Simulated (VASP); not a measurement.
**AlCo: potential calculation**

The run: potential calculation of AlCo (Pm-3m, 2 atoms in the cell). Method and program: Kohn-Sham DFT of a periodic cell, PBE, VASP PAW PBE potentials, recommended, no spin polarisation (VASP 6.6.1).

The structure was built on a prototype by a generator; it need not be a known phase.

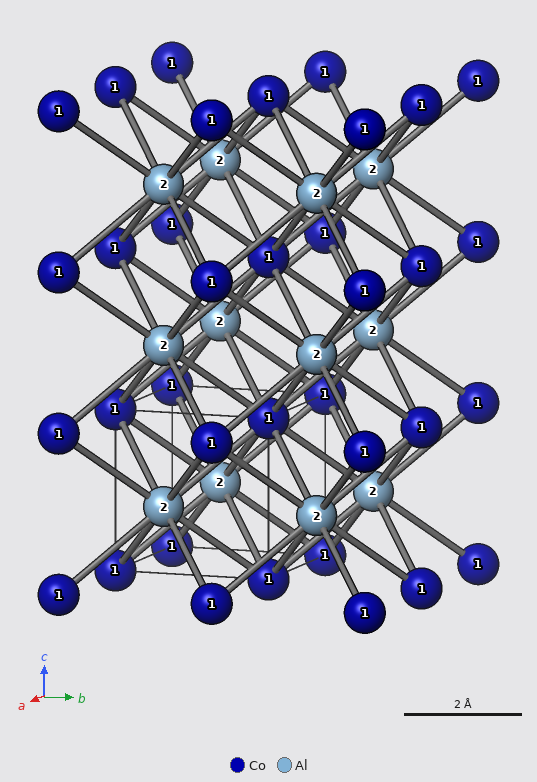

**Figure 1.** The input geometry (ball-and-stick view of the cell of the calculation, repeated 2 × 2 × 3, seen slightly off an axis; atoms are numbered from 1 in the order of the input). Near neighbours in the crystal (not all of them lie inside the picture): Co has 8 Al at 2.42 Å; Al has 8 Co at 2.42 Å.

### Results in brief

| quantity | value |
| --- | --- |
| outcome | converged |
| space group (tolerance 0.01 Å) | Pm-3m (221) |
| electrons treated | 12 |
| free energy | −11.8453 eV |
| Fermi energy | 11.387 eV |
| gap on the k-point mesh | none (metallic) |
| pressure | −2.29 GPa |
| largest force (length of the vector) | under 0.001 eV/Å |
| hardware | 1 thread of AMD EPYC (Zen 5), 64 GiB of memory available, shared host |
| wall time | 3.5 s |
| peak memory | 0.08 GiB |

The run has no spin polarisation, so a magnetic state may lie lower.

### INCAR
```
SYSTEM = AlCo
PREC     = Accurate       ! precision mode
ENCUT    = 230            ! plane-wave cutoff, eV
EDIFF    = 1E-7           ! SCF threshold, eV
ISMEAR   = 1              ! smearing method
SIGMA    = 0.1            ! smearing width, eV
LREAL    = .False.        ! projectors in reciprocal space
LASPH    = .True.         ! aspherical terms in the spheres
NELM     = 100            ! most SCF steps
ALGO     = Normal         ! electronic algorithm
ISIF     = 2              ! what is computed and relaxed
LWAVE    = .False.        ! write WAVECAR
LCHARG   = .True.         ! write CHGCAR
GGA      = PE             ! functional
LVHAR    = .True.
```

### KPOINTS
```
Automatic mesh
0
Gamma
  14 14 14
  0 0 0
```

### POSCAR
```
AlCo                                    
1.0
    2.7967835468     -0.0000000000     -0.0000000000
   -0.0000000000      2.7967835468     -0.0000000000
    0.0000000000      0.0000000000      2.7967835468
  Co              Al            
     1     1
Direct
     0.0000000000000000    0.0000000000000000    0.0000000000000000
     0.5000000000000000    0.5000000000000000    0.5000000000000000
```

Launched with:
```bash
mpirun -np 1 vasp_std > vasp.out
```

### OSZICAR
```
N       E                     dE             d eps       ncg     rms          rms(c)
DAV:   1     0.160698255579E+02    0.16070E+02   -0.33152E+03  2634   0.614E+02
DAV:   2    -0.131516045646E+02   -0.29221E+02   -0.27312E+02  2472   0.132E+02
DAV:   3    -0.136170882570E+02   -0.46548E+00   -0.46405E+00  2862   0.199E+01
DAV:   4    -0.136208700662E+02   -0.37818E-02   -0.37813E-02  2652   0.179E+00
DAV:   5    -0.136209287182E+02   -0.58652E-04   -0.58652E-04  2724   0.220E-01    0.133E+01
DAV:   6    -0.157759650412E+02   -0.21550E+01   -0.68047E+01  2626   0.101E+02    0.152E+01
DAV:   7    -0.118808469356E+02    0.38951E+01   -0.28524E+01  2624   0.612E+01    0.191E+00
DAV:   8    -0.118559723822E+02    0.24875E-01   -0.17234E-01  2484   0.334E+00    0.103E+00
DAV:   9    -0.118455038829E+02    0.10468E-01   -0.21475E-02  2774   0.177E+00    0.184E-01
DAV:  10    -0.118452741124E+02    0.22977E-03   -0.45051E-04  2546   0.221E-01    0.987E-02
DAV:  11    -0.118452569634E+02    0.17149E-04   -0.10794E-05  2658   0.323E-02    0.521E-03
DAV:  12    -0.118452568764E+02    0.87031E-07   -0.10697E-06  2670   0.993E-03    0.347E-03
DAV:  13    -0.118452566990E+02    0.17741E-06   -0.13952E-07  1424   0.278E-03    0.546E-04
DAV:  14    -0.118452566863E+02    0.12643E-07   -0.12448E-08  1226   0.118E-03
   1 F= -.11845257E+02 E0= -.11845583E+02  d E =0.978071E-03
```

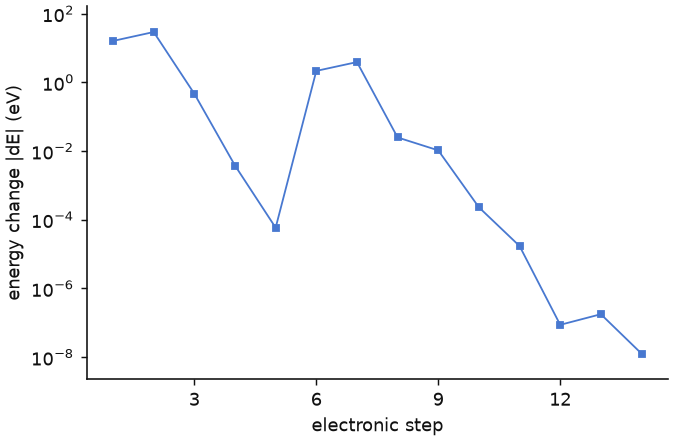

**Figure 2.** Convergence of the self-consistent field: energy change |dE| against the electronic step. It takes 14 electronic steps. The density is held fixed in the first few steps, and dE rises again when its update begins.

### Parts of OUTCAR
```
SYSTEM = AlCo
   PREC = Accurate
   ENCUT = 230
   EDIFF = 1E-7
   ISMEAR = 1
   LREAL = .False.
   LASPH = .True.
   NELM = 100
   ISIF = 2
   GGA = PE

 ion  position               nearest neighbor table
   1  0.000  0.000  0.000-   2 2.42   2 2.42   2 2.42   2 2.42   2 2.42   2 2.42   2 2.42   2 2.42

   2  0.500  0.500  0.500-   1 2.42   1 2.42   1 2.42   1 2.42   1 2.42   1 2.42   1 2.42   1 2.42

  LATTYP: Found a simple cubic cell.
 ALAT       =     2.7967835468

  Lattice vectors:

 A1 = (   2.7967835468,   0.0000000000,   0.0000000000)
 A2 = (   0.0000000000,   2.7967835468,   0.0000000000)
 A3 = (   0.0000000000,   0.0000000000,   2.7967835468)

Analysis of symmetry for initial positions (statically):
=====================================================================
 Subroutine PRICEL returns:
 Original cell was already a primitive cell.

 Routine SETGRP: Setting up the symmetry group for a
 simple cubic supercell.

 Subroutine GETGRP returns: Found 48 space group operations
 (whereof 48 operations were pure point group operations)
 out of a pool of 48 trial point group operations.

The static configuration has the point symmetry O_h .

Analysis of symmetry for dynamics (positions and initial velocities):
=====================================================================
 Subroutine PRICEL returns:
 Original cell was already a primitive cell.

 Routine SETGRP: Setting up the symmetry group for a
 simple cubic supercell.

 Subroutine GETGRP returns: Found 48 space group operations
 (whereof 48 operations were pure point group operations)
 out of a pool of 48 trial point group operations.

The dynamic configuration has the point symmetry O_h .

 Subroutine INISYM returns: Found 48 space group operations
 (whereof 48 operations are pure point group operations),
 and found     1 'primitive' translations

----------------------------------------------------------------------------------------

                                     Primitive cell

  volume of cell :      21.8764

  direct lattice vectors                    reciprocal lattice vectors
     2.796783547  0.000000000  0.000000000     0.357553591  0.000000000  0.000000000
     0.000000000  2.796783547  0.000000000     0.000000000  0.357553591  0.000000000
     0.000000000  0.000000000  2.796783547     0.000000000  0.000000000  0.357553591

  length of vectors
     2.796783547  2.796783547  2.796783547     0.357553591  0.357553591  0.357553591

  position of ions in fractional coordinates (direct lattice)
     0.000000000  0.000000000  0.000000000
     0.500000000  0.500000000  0.500000000

  ion indices of the primitive-cell ions
   primitive index   ion index
                 1           1
                 2           2

----------------------------------------------------------------------------------------

 KPOINTS: Automatic mesh

Automatic generation of k-mesh.
 Grid dimensions read from file:
 generate k-points for:   14   14   14

 Generating k-lattice:

  Cartesian coordinates                     Fractional coordinates (reciprocal lattice)
     0.025539542  0.000000000  0.000000000     0.071428571  0.000000000  0.000000000
     0.000000000  0.025539542  0.000000000     0.000000000  0.071428571  0.000000000
     0.000000000  0.000000000  0.025539542     0.000000000  0.000000000  0.071428571

  Length of vectors
     0.025539542  0.025539542  0.025539542

  Shift w.r.t. Gamma in fractional coordinates (k-lattice)
     0.000000000  0.000000000  0.000000000

 Subroutine IBZKPT returns following result:
 ===========================================

 Found    120 irreducible k-points:

 Following reciprocal coordinates:
            Coordinates               Weight
  0.000000  0.000000  0.000000      1.000000
  0.071429  0.000000  0.000000      6.000000
  0.142857  0.000000  0.000000      6.000000
  0.214286  0.000000  0.000000      6.000000
  0.285714  0.000000  0.000000      6.000000
  0.357143  0.000000  0.000000      6.000000
  0.428571  0.000000  0.000000      6.000000
  0.500000  0.000000  0.000000      3.000000
  0.071429  0.071429  0.000000     12.000000
  0.142857  0.071429  0.000000     24.000000
  0.214286  0.071429  0.000000     24.000000
  0.285714  0.071429  0.000000     24.000000
  0.357143  0.071429  0.000000     24.000000
  0.428571  0.071429  0.000000     24.000000
  0.500000  0.071429  0.000000     12.000000
  0.142857  0.142857  0.000000     12.000000
  0.214286  0.142857  0.000000     24.000000
  0.285714  0.142857  0.000000     24.000000
  0.357143  0.142857  0.000000     24.000000
  0.428571  0.142857  0.000000     24.000000
  0.500000  0.142857  0.000000     12.000000
  0.214286  0.214286  0.000000     12.000000
  0.285714  0.214286  0.000000     24.000000
  0.357143  0.214286  0.000000     24.000000
 [... further k-points ...]
   k-points           NKPTS =    120   k-points in BZ     NKDIM =    120   number of bands    NBANDS=     10
   number of dos      NEDOS =    301   number of ions     NIONS =      2
   total plane-waves  NPLWV =   2744
   dimension x,y,z NGX =    14 NGY =   14 NGZ =   14
   dimension x,y,z NGXF=    28 NGYF=   28 NGZF=   28
   ions per type =               1   1
   NGX,Y,Z   is equivalent  to a cutoff of   8.32,  8.32,  8.32 a.u.
   NGXF,Y,Z  is equivalent  to a cutoff of  16.64, 16.64, 16.64 a.u.
 SYSTEM =  AlCo
   PREC   = accura    normal or accurate (medium, high low for compatibility)
   ISTART =      0    job   : 0-new  1-cont  2-samecut
   ICHARG =      2    charge: 1-file 2-atom 10-const
   ISPIN  =      1    spin polarized calculation?
   LNONCOLLINEAR =      F non collinear calculations
   LSORBIT =      F    spin-orbit coupling
   LASPH  =      T    aspherical Exc in radial PAW
   ENCUT  =  230.0 eV  16.90 Ry    4.11 a.u.   3.46  3.46  3.46*2*pi/ulx,y,z
   NELM   =    100;   NELMIN=  2; NELMDL= -5     # of ELM steps
   EDIFF  = 0.1E-06   stopping-criterion for ELM
   LREAL  =      F    real-space projection
   EDIFFG = 0.1E-05   stopping-criterion for IOM
   NSW    =      0    number of steps for IOM
   IBRION =     -1    ionic relax: 0-MD 1-quasi-New 2-CG
   NFREE  =      0    steps in history (QN), initial steepest desc. (CG)
   ISIF   =      2    stress and relaxation
   ISYM   =      2    0-nonsym 1-usesym 2-fastsym
   POTIM  = 0.5000    time-step for ionic-motion
   TEBEG  =    0.0;   TEEND  =   0.0 temperature during run
   PSTRESS=    0.0 pullay stress
   NELECT =      12.0000    total number of electrons
   NUPDOWN=      -1.0000    fix difference up-down
   EMIN   =  10.00;   EMAX   =-10.00  energy-range for DOS
   EFERMI =   0.00;   METHOD = LEGACY
   ISMEAR =     1;   SIGMA  =   0.10  broadening in eV -4-tet -1-fermi 0-gaus
   EFERMI_NEDOS =   21; number of points for ismear=-14 and -15
   IALGO  =     38    algorithm
   IMIX   =      4    mixing-type and parameters
     AMIX     =   0.40;   BMIX     =  1.00
     AMIX_MAG =   1.60;   BMIX_MAG =  1.00
  volume/ion in A,a.u.               =      10.94        73.81
  Fermi-wavevector in a.u.,A,eV,Ry     =   1.340118  2.532456 24.434926  1.795916
  Thomas-Fermi vector in A             =   2.468456
   LORBIT       =      0    0 simple, 1 ext, 2 COOP (PROOUT), +10 PAW based schemes
   GGA     = PE    functional components
   LHFCALC =     F    Hartree Fock is set to
   AEXX    =    0.0000 exact exchange contribution
   IVDW    =     0    specifies the selected vdW correction
   LEPSILON=     F    determine dielectric tensor
   LRPA    =     F    only Hartree local field effects (RPA)
 non-spin polarized calculation
 Methfessel and Paxton  Order N= 1 SIGMA  =   0.10
  energy-cutoff  :      230.00
  volume of cell :       21.88
 maximum number of plane-waves:       183
 NGX is ok and might be reduce to    14
   NGX =  7   NGY =  7   NGZ =  7

 number of electron      11.9999994 magnetization

 Free energy of the ion-electron system (eV)
  ---------------------------------------------------
  Ewald energy   TEWEN  =      -768.85810591
  -Hartree energ DENC   =      -204.32688927
  -exchange      EXHF   =         0.00000000
  -V(xc)+E(xc)   XCENC  =        -9.06951326
  PAW double counting   =      1272.49975392    -1292.10838051
  entropy T*S    EENTRO =         0.00097807
  eigenvalues    EBANDS =        98.07815153
  Solvation  Ediel_sol  =         0.00000000
  ext. energy  EPLUGINS =         0.00000000
  ---------------------------------------------------
  free energy    TOTEN  =       -11.84525669 eV

  energy without entropy =      -11.84623476  energy(sigma->0) =      -11.84558271

 E-fermi :  11.3867     XC(G=0): -12.5390     alpha+bet :-20.0126

 val. band max:       11.3598394572   @ k =   0.5000   0.3571   0.0714
 cond. band min:      11.4187886263   @ k =   0.5000   0.3571   0.2857
 fundamental gap:      0.0589491692
 Fermi energy:        11.3866649797

 k-point     1 :       0.0000    0.0000    0.0000
  band No.  band energies     occupation
      1      -0.1126      2.00000
      2       8.1034      2.00000
      3       8.1034      2.00000
      4      10.4286      2.00000
      5      10.4286      2.00000
      6      10.4286      2.00000
      7      17.6090      0.00000
      8      17.6090      0.00000
      9      17.6090      0.00000
     10      20.3588      0.00000

 k-point     2 :       0.0714    0.0000    0.0000
  band No.  band energies     occupation
      1      -0.0119      2.00000
      2       8.0966      2.00000
      3       8.1327      2.00000
      4      10.3592      2.00000
      5      10.3592      2.00000
      6      10.4195      2.00000
      7      16.6434      0.00000
      8      17.7510      0.00000
      9      17.7510      0.00000
     10      20.3416      0.00000

 k-point     3 :       0.1429    0.0000    0.0000
  band No.  band energies     occupation
      1       0.2885      2.00000
      2       8.0484      2.00000
      3       8.2162      2.00000
      4      10.2114      2.00000
      5      10.2114      2.00000
      6      10.4346      2.00000
      7      15.0539      0.00000
      8      18.1602      0.00000
      9      18.1602      0.00000
     10      20.2906      0.00000

 k-point     4 :       0.2143    0.0000    0.0000
  band No.  band energies     occupation
      1       0.7828      2.00000
      2       7.8695      2.00000
      3       8.3389      2.00000
      4      10.0081      2.00000
      5      10.0081      2.00000
      6      10.4585      2.00000
      7      13.5926      0.00000
      8      18.7969      0.00000
      9      18.7969      0.00000
     10      20.2087      0.00000

 k-point     5 :       0.2857    0.0000    0.0000
  band No.  band energies     occupation
      1       1.4609      2.00000
      2       7.4117      2.00000
      3       8.4727      2.00000
      4       9.7977      2.00000
      5       9.7977      2.00000
      6      10.4855      2.00000
      7      12.4969     -0.00000
      8      19.6152      0.00000
      9      19.6152      0.00000
     10      20.1056      0.00000

 [... the levels of 18 k-points are left out ...]

 k-point    24 :       0.3571    0.2143    0.0000
  band No.  band energies     occupation
      1       3.0995      2.00000
      2       7.0669      2.00000
      3       8.6074      2.00000
      4       9.3308      2.00000
      5       9.6989      2.00000
      6      10.1538      2.00000
      7      12.0682     -0.00000
      8      16.0820      0.00000
      9      20.0468      0.00000
     10      21.6363      0.00000

 [... further k-points ...]

------------------------ aborting loop because EDIFF is reached ----------------------------------------

  FORCE on cell =-STRESS in cart. coord.  units (eV):
  Direction    XX          YY          ZZ          XY          YZ          ZX
  --------------------------------------------------------------------------------------
  Ewald    -256.28602  -256.28602  -256.28602     0.00000    -0.00000    -0.00000
  Hartree    68.10899    68.10899    68.10899    -0.00000    -0.00000    -0.00000
  E(xc)     -55.99011   -55.99011   -55.99011    -0.00000    -0.00000     0.00000
  Local     -42.75560   -42.75560   -42.75560     0.00000     0.00000    -0.00000
  n-local     4.81186     8.80654    11.90330     2.18442     0.86799     1.18344
  augment   154.36323   154.36323   154.36323     0.00000     0.00000     0.00000
  Kinetic   102.44318    99.43077    93.74002     0.64481     2.35119     1.05135
  Fock        0.00000     0.00000     0.00000     0.00000     0.00000     0.00000
  -------------------------------------------------------------------------------------
  Total       -0.3121032     -0.3121032     -0.3121032      0.0000000     -0.0000000      0.0000000
  in kB      -22.8576811    -22.8576811    -22.8576811      0.0000000     -0.0000000      0.0000000
  external PRESSURE =     -22.8576811 kB  Pullay stress =       0.0000000 kB

 VOLUME and BASIS-vectors are now :
 -----------------------------------------------------------------------------
  energy-cutoff  :      230.00
  volume of cell :       21.88
      direct lattice vectors                 reciprocal lattice vectors
     2.796783547  0.000000000  0.000000000     0.357553591  0.000000000  0.000000000
     0.000000000  2.796783547  0.000000000     0.000000000  0.357553591  0.000000000
     0.000000000  0.000000000  2.796783547     0.000000000  0.000000000  0.357553591

 POSITION                                       TOTAL-FORCE (eV/Angst)
 -----------------------------------------------------------------------------------
      0.00000      0.00000      0.00000         0.000000      0.000000      0.000000
      1.39839      1.39839      1.39839         0.000000      0.000000      0.000000
 -----------------------------------------------------------------------------------
    total drift:                               -0.000000     -0.000000     -0.000000

  FREE ENERGIE OF THE ION-ELECTRON SYSTEM (eV)
  ---------------------------------------------------
  free  energy   TOTEN  =       -11.8452566863 eV

  energy  without entropy=      -11.8462347575  energy(sigma->0) =      -11.84558271
```

### CONTCAR
```
AlCo
   1.00000000000000
     2.7967835468000000    0.0000000000000000    0.0000000000000000
     0.0000000000000000    2.7967835468000000    0.0000000000000000
     0.0000000000000000    0.0000000000000000    2.7967835468000000
  Co              Al
     1     1
Direct
     0.0000000000000000    0.0000000000000000    0.0000000000000000
     0.5000000000000000    0.5000000000000000    0.5000000000000000

  0.00000000E+00  0.00000000E+00  0.00000000E+00
  0.00000000E+00  0.00000000E+00  0.00000000E+00
```

A closer look at the VASP input:

There is a fault in the input of the VASP run above. ENCUT = 230 eV lies below the default cutoff (ENMAX) of the Co potential. An incomplete basis shows most in the stress, where it acts as a false pressure (Pulay stress), and so also in a relaxed cell. The usual choice for stresses is about 1.3 times the largest ENMAX.

So the calculation was run again with this line in the INCAR, all else as before:

```
ENCUT = 360
```

|  | first run | second run |
| --- | --- | --- |
| pressure (GPa) | -2.29 | 11.45 |

With the change the pressure rises by 13.74 GPa. As far as this setting goes, the second run's values are the better ones. The other settings and the input cell are as before, and weren't tested.

Both runs used VASP 6.6.1, the later one in a build with local bug fixes that don't change this comparison. The second took 4.6 s on one core of an Intel Xeon 6975P-C, on a shared host.
